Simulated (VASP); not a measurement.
## Geometry relaxation, with input and output: GaN (part 1 of 3)

System: GaN (P6₃mc, 4 atoms in the cell).
Method: Kohn-Sham DFT of a periodic cell, PBE, VASP PAW PBE potentials, recommended, no spin polarisation (VASP 6.6.1).

The structure derives from an entry of the Crystallography Open Database.

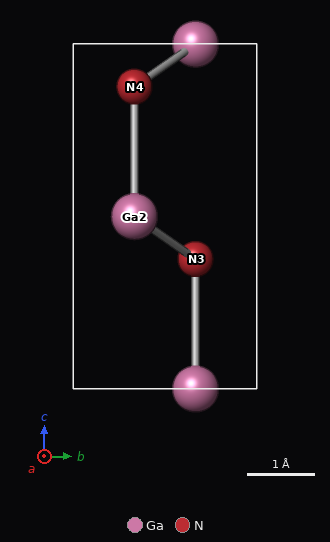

Figure 1. The input geometry (ball-and-stick view of the cell of the calculation, along the a axis; atoms are numbered from 1 in the order of the input).

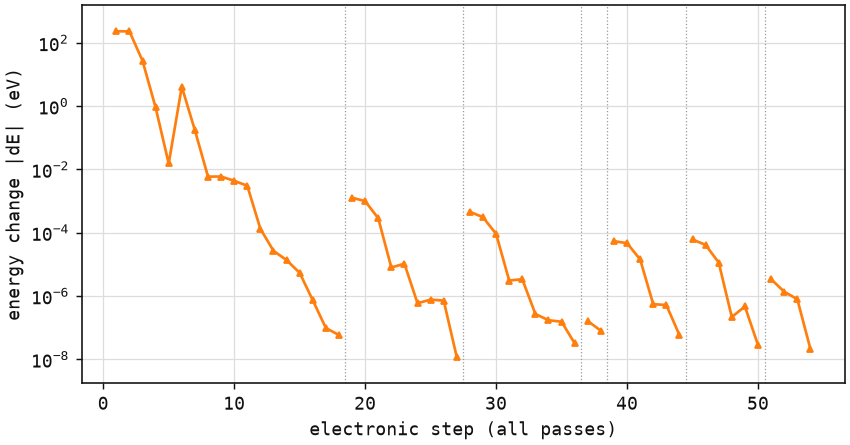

Figure 2. Convergence of the self-consistent field: energy change |dE| against the electronic step. Each stretch between dotted lines is the SCF of one geometry step of a relaxation. The 7 ionic steps take 2 to 18 electronic steps each. The density is held fixed in the first few steps, and dE rises again when its update begins.

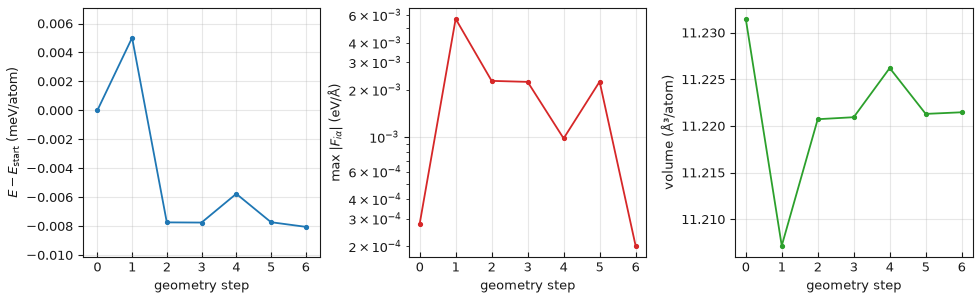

Figure 3. Progress of the relaxation, step by step (steps are counted from 0). No atom moves by more than 0.005 Å relative to the cell. The volume changes by −0.1 %, with a = b 3.170 → 3.169 Å (0.0 %), c stays at 5.163 Å. The space group stays P6_3mc (No. 186). Over 6 geometry steps the energy falls by next to nothing (0.0 meV per atom). The largest force component goes from 0.00028 to 0.0002 eV/Å. (Atoms are counted from 1 in the order of the input.)

These pictures come from the run below.

### INCAR
```
ALGO = Fast
EDIFF = 1E-7
EDIFFG = -0.002
ENCUT = 350
GGA = PE
IBRION = 2
ISIF = 3
ISMEAR = 0
KPAR = 4
LASPH = T
LCHARG = F
LREAL = F
LWAVE = F
NELM = 100
NSW = 80
PREC = Accurate
SIGMA = 0.02
```

### KPOINTS
```
k-points
0
Gamma
  12 12 6
```

### POSCAR
```
GaN                                     
1.0
    3.1697621327      0.0000000000     -0.0000000000
   -1.5848810663      2.7450945268      0.0000000000
   -0.0000000000      0.0000000000      5.1631297037
  Ga              N             
     2     2
Direct
     0.3333333300000021    0.6666666699999979    0.9991978729343383
     0.6666666699999979    0.3333333300000021    0.4991978729343384
     0.3333333300000021    0.6666666699999979    0.3758021270656616
     0.6666666699999979    0.3333333300000021    0.8758021270656617
```

Launched with:
```bash
cat potpaw_PBE.64/Ga_d/POTCAR potpaw_PBE.64/N/POTCAR > POTCAR
mpirun -np 4 vasp_std > vasp.out
```

### OSZICAR
```
N       E                     dE             d eps       ncg     rms          rms(c)
DAV:   1     0.229973919028E+03    0.22997E+03   -0.14816E+04  3554   0.244E+03
DAV:   2    -0.125565035849E+00   -0.23010E+03   -0.22384E+03  3700   0.437E+02
DAV:   3    -0.272285613160E+02   -0.27103E+02   -0.26770E+02  3932   0.134E+02
DAV:   4    -0.281288468203E+02   -0.90029E+00   -0.89817E+00  4628   0.262E+01
DAV:   5    -0.281441906828E+02   -0.15344E-01   -0.15340E-01  3750   0.290E+00    0.107E+01
RMM:   6    -0.240800650749E+02    0.40641E+01   -0.12090E+01  3948   0.194E+01    0.348E+00
RMM:   7    -0.242525520688E+02   -0.17249E+00   -0.26532E+00  4126   0.924E+00    0.268E+00
RMM:   8    -0.242466669258E+02    0.58851E-02   -0.23682E-01  3867   0.373E+00    0.596E-01
RMM:   9    -0.242407457107E+02    0.59212E-02   -0.81967E-02  4925   0.162E+00    0.285E-01
RMM:  10    -0.242450844808E+02   -0.43388E-02   -0.54291E-02  3992   0.116E+00    0.362E-01
RMM:  11    -0.242420519609E+02    0.30325E-02   -0.99441E-03  4101   0.840E-01    0.401E-02
RMM:  12    -0.242421841100E+02   -0.13215E-03   -0.13082E-03  4365   0.250E-01    0.163E-02
RMM:  13    -0.242422107818E+02   -0.26672E-04   -0.27385E-04  4969   0.108E-01    0.118E-02
RMM:  14    -0.242422242956E+02   -0.13514E-04   -0.11376E-04  3974   0.566E-02    0.125E-02
RMM:  15    -0.242422189353E+02    0.53603E-05   -0.33394E-05  4210   0.353E-02    0.111E-03
RMM:  16    -0.242422196661E+02   -0.73086E-06   -0.77920E-06  4021   0.151E-02    0.203E-03
RMM:  17    -0.242422197629E+02   -0.96742E-07   -0.16633E-06  3102   0.847E-03    0.679E-04
RMM:  18    -0.242422198208E+02   -0.57921E-07   -0.61403E-07  2696   0.477E-03
   1 F= -.24242220E+02 E0= -.24242220E+02  d E =-.242422E+02
       N       E                     dE             d eps       ncg     rms          rms(c)
DAV:   1    -0.242434899744E+02   -0.12702E-02   -0.19800E-02  3950   0.324E+00    0.223E-01
RMM:   2    -0.242425032946E+02    0.98668E-03   -0.24622E-03  4061   0.601E-01    0.109E-01
RMM:   3    -0.242422185971E+02    0.28470E-03   -0.73656E-04  3878   0.308E-01    0.182E-02
RMM:   4    -0.242422106831E+02    0.79140E-05   -0.89472E-05  4282   0.863E-02    0.131E-02
RMM:   5    -0.242422002722E+02    0.10411E-04   -0.28373E-05  4227   0.518E-02    0.509E-03
RMM:   6    -0.242421996839E+02    0.58829E-06   -0.47967E-06  4314   0.218E-02    0.230E-03
RMM:   7    -0.242422004465E+02   -0.76260E-06   -0.50213E-06  3577   0.125E-02    0.412E-03
RMM:   8    -0.242421997372E+02    0.70933E-06   -0.18775E-06  3121   0.943E-03    0.446E-04
RMM:   9    -0.242421997487E+02   -0.11509E-07   -0.51495E-07  2760   0.465E-03
   2 F= -.24242200E+02 E0= -.24242200E+02  d E =0.200721E-04
       N       E                     dE             d eps       ncg     rms          rms(c)
DAV:   1    -0.242426550245E+02   -0.45529E-03   -0.61279E-03  4016   0.181E+00    0.124E-01
RMM:   2    -0.242423486301E+02    0.30639E-03   -0.74942E-04  4069   0.332E-01    0.608E-02
RMM:   3    -0.242422574294E+02    0.91201E-04   -0.23424E-04  3878   0.175E-01    0.989E-03
RMM:   4    -0.242422543646E+02    0.30647E-05   -0.27662E-05  4254   0.484E-02    0.724E-03
RMM:   5    -0.242422510022E+02    0.33625E-05   -0.88348E-06  4222   0.291E-02    0.275E-03
RMM:   6    -0.242422507338E+02    0.26833E-06   -0.14587E-06  3873   0.124E-02    0.127E-03
RMM:   7    -0.242422509041E+02   -0.17024E-06   -0.17080E-06  3198   0.768E-03    0.247E-03
RMM:   8    -0.242422507514E+02    0.15270E-06   -0.73298E-07  2927   0.619E-03    0.262E-04
RMM:   9    -0.242422507831E+02   -0.31693E-07   -0.13549E-07  2086   0.293E-03
   3 F= -.24242251E+02 E0= -.24242251E+02  d E =-.309623E-04
       N       E                     dE             d eps       ncg     rms          rms(c)
DAV:   1    -0.242422509116E+02   -0.16023E-06   -0.16195E-06  4104   0.298E-02    0.199E-03
RMM:   2    -0.242422508322E+02    0.79411E-07   -0.20430E-07  2015   0.539E-03
   4 F= -.24242251E+02 E0= -.24242251E+02  d E =-.310114E-04
       N       E                     dE             d eps       ncg     rms          rms(c)
DAV:   1    -0.242423045719E+02   -0.53660E-04   -0.91310E-04  4046   0.700E-01    0.484E-02
RMM:   2    -0.242422581928E+02    0.46379E-04   -0.11378E-04  4067   0.129E-01    0.237E-02
RMM:   3    -0.242422439961E+02    0.14197E-04   -0.35489E-05  3868   0.678E-02    0.386E-03
RMM:   4    -0.242422434495E+02    0.54652E-06   -0.43312E-06  4216   0.191E-02    0.282E-03
RMM:   5    -0.242422429336E+02    0.51595E-06   -0.13667E-06  3879   0.115E-02    0.106E-03
RMM:   6    -0.242422428755E+02    0.58143E-07   -0.23440E-07  2524   0.520E-03
   5 F= -.24242243E+02 E0= -.24242243E+02  d E =-.230547E-04
       N       E                     dE             d eps       ncg     rms          rms(c)
DAV:   1    -0.242423035992E+02   -0.60666E-04   -0.81188E-04  4118   0.653E-01    0.454E-02
RMM:   2    -0.242422627642E+02    0.40835E-04   -0.98884E-05  4066   0.120E-01    0.221E-02
RMM:   3    -0.242422514329E+02    0.11331E-04   -0.32208E-05  3882   0.639E-02    0.370E-03
RMM:   4    -0.242422512184E+02    0.21449E-06   -0.37251E-06  4165   0.174E-02    0.280E-03
RMM:   5    -0.242422507539E+02    0.46456E-06   -0.14826E-06  3868   0.115E-02    0.129E-03
RMM:   6    -0.242422507257E+02    0.28142E-07   -0.22629E-07  2547   0.514E-03
   6 F= -.24242251E+02 E0= -.24242251E+02  d E =-.309049E-04
       N       E                     dE             d eps       ncg     rms          rms(c)
DAV:   1    -0.242422541277E+02   -0.33739E-05   -0.18336E-04  3732   0.111E-01    0.976E-03
RMM:   2    -0.242422527740E+02    0.13537E-05   -0.55634E-06  4038   0.283E-02    0.562E-03
RMM:   3    -0.242422519853E+02    0.78876E-06   -0.27073E-06  4013   0.137E-02    0.841E-04
RMM:   4    -0.242422520066E+02   -0.21386E-07   -0.43809E-07  2842   0.692E-03
   7 F= -.24242252E+02 E0= -.24242252E+02  d E =-.128090E-05
```

### Parts of OUTCAR
```
EDIFF = 1E-7
   EDIFFG = -0.002
   ENCUT = 350
   GGA = PE
   IBRION = 2
   ISIF = 3
   ISMEAR = 0
   LASPH = T
   LREAL = F
   NELM = 100
   NSW = 80
   PREC = Accurate

 ion  position               nearest neighbor table
   1  0.333  0.667  0.999-   4 1.94   4 1.94   4 1.94   3 1.94
   2  0.667  0.333  0.499-   3 1.94   3 1.94   3 1.94   4 1.94
   3  0.333  0.667  0.376-   2 1.94   2 1.94   2 1.94   1 1.94
   4  0.667  0.333  0.876-   1 1.94   1 1.94   1 1.94   2 1.94

  LATTYP: Found a hexagonal cell.
 ALAT       =     3.1697621327
 C/A-ratio  =     1.6288697661

  Lattice vectors:

 A1 = (   3.1697621327,   0.0000000000,   0.0000000000)
 A2 = (  -1.5848810663,   2.7450945268,   0.0000000000)
 A3 = (   0.0000000000,   0.0000000000,   5.1631297037)

Analysis of symmetry for initial positions (statically):
=====================================================================
 Subroutine PRICEL returns:
 Original cell was already a primitive cell.

 Routine SETGRP: Setting up the symmetry group for a
 hexagonal supercell.

 Subroutine GETGRP returns: Found 12 space group operations
 (whereof  6 operations were pure point group operations)
 out of a pool of 24 trial point group operations.

The static configuration has the point symmetry C_3v.
 The point group associated with its full space group is C_6v.

Analysis of symmetry for dynamics (positions and initial velocities):
=====================================================================
 Subroutine PRICEL returns:
 Original cell was already a primitive cell.

 Routine SETGRP: Setting up the symmetry group for a
 hexagonal supercell.

 Subroutine GETGRP returns: Found 12 space group operations
 (whereof  6 operations were pure point group operations)
 out of a pool of 24 trial point group operations.

The dynamic configuration has the point symmetry C_3v.
 The point group associated with its full space group is C_6v.

 Subroutine INISYM returns: Found 12 space group operations
 (whereof  6 operations are pure point group operations),
 and found     1 'primitive' translations

----------------------------------------------------------------------------------------

                                     Primitive cell

  volume of cell :      44.9259

  direct lattice vectors                    reciprocal lattice vectors
     3.169762133  0.000000000  0.000000000     0.315481086  0.182143090  0.000000000
    -1.584881066  2.745094527  0.000000000     0.000000000  0.364286180  0.000000000
     0.000000000  0.000000000  5.163129704     0.000000000  0.000000000  0.193680976

  length of vectors
     3.169762133  3.169762129  5.163129704     0.364286180  0.364286180  0.193680976

  position of ions in fractional coordinates (direct lattice)
     0.333333330  0.666666670  0.999197873
     0.666666670  0.333333330  0.499197873
     0.333333330  0.666666670  0.375802127
     0.666666670  0.333333330  0.875802127

  ion indices of the primitive-cell ions
   primitive index   ion index
                 1           1
                 2           2
                 3           3
                 4           4

----------------------------------------------------------------------------------------

 KPOINTS: k-points

Automatic generation of k-mesh.
 Grid dimensions read from file:
 generate k-points for:   12   12    6

 Generating k-lattice:

  Cartesian coordinates                     Fractional coordinates (reciprocal lattice)
     0.026290091  0.015178591  0.000000000     0.083333333  0.000000000  0.000000000
     0.000000000  0.030357182  0.000000000     0.000000000  0.083333333  0.000000000
     0.000000000  0.000000000  0.032280163     0.000000000  0.000000000  0.166666667

  Length of vectors
     0.030357182  0.030357182  0.032280163

  Shift w.r.t. Gamma in fractional coordinates (k-lattice)
     0.000000000  0.000000000  0.000000000

 Subroutine IBZKPT returns following result:
 ===========================================

 Found     76 irreducible k-points:

 Following reciprocal coordinates:
            Coordinates               Weight
  0.000000  0.000000  0.000000      1.000000
  0.083333  0.000000  0.000000      6.000000
  0.166667  0.000000  0.000000      6.000000
  0.250000  0.000000  0.000000      6.000000
  0.333333  0.000000  0.000000      6.000000
  0.416667  0.000000  0.000000      6.000000
  0.500000  0.000000  0.000000      3.000000
  0.083333  0.083333  0.000000      6.000000
  0.166667  0.083333  0.000000     12.000000
  0.250000  0.083333  0.000000     12.000000
  0.333333  0.083333  0.000000     12.000000
  0.416667  0.083333  0.000000     12.000000
  0.166667  0.166667  0.000000      6.000000
  0.250000  0.166667  0.000000     12.000000
  0.333333  0.166667  0.000000     12.000000
  0.416667  0.166667  0.000000      6.000000
  0.250000  0.250000  0.000000      6.000000
  0.333333  0.250000  0.000000     12.000000
  0.333333  0.333333  0.000000      2.000000
  0.000000  0.000000  0.166667      2.000000
  0.083333  0.000000  0.166667     12.000000
  0.166667  0.000000  0.166667     12.000000
  0.250000  0.000000  0.166667     12.000000
  0.333333  0.000000  0.166667     12.000000
 [... further k-points ...]
```

(Continued in part 2 of 3.)

Timing: the PBE cell relaxation behind this (4 atoms in its input) took 48 s on 4 MPI ranks of Intel Xeon Platinum 8259CL (Skylake/Cascade Lake). The host was shared, so the time is rough.

A second look at the settings:

There is a fault in the input of the VASP run above. ENCUT = 350 eV lies below the default cutoff (ENMAX) of the N potential. An incomplete basis shows most in the stress, where it acts as a false pressure (Pulay stress), and so also in a relaxed cell. The usual choice for stresses is about 1.3 times the largest ENMAX.

So the calculation was run again with this line in the INCAR, and nothing else changed:

```
ENCUT = 520
```

|  | first run | second run |
| --- | --- | --- |
| relaxed volume per atom (Å³) | 11.22 | 11.76 |
| relaxed length of the first cell vector (Å) | 3.169 | 3.219 |
| relaxed length of the third cell vector (Å) | 5.163 | 5.244 |
| gap on the k mesh (eV) | 2.00 | 1.71 |

With the change the relaxed volume per atom grows by 0.54 Å³ (4.8 %) and the gap falls by 0.29 eV. As far as this setting goes, the second run's values are the better ones. The other settings and the input cell are as before, and weren't tested.

Both runs used VASP 6.6.1, the later one in a build with local bug fixes that don't change this comparison. The second took 192 s on one core of an Intel Xeon 6975P-C, on a shared host.
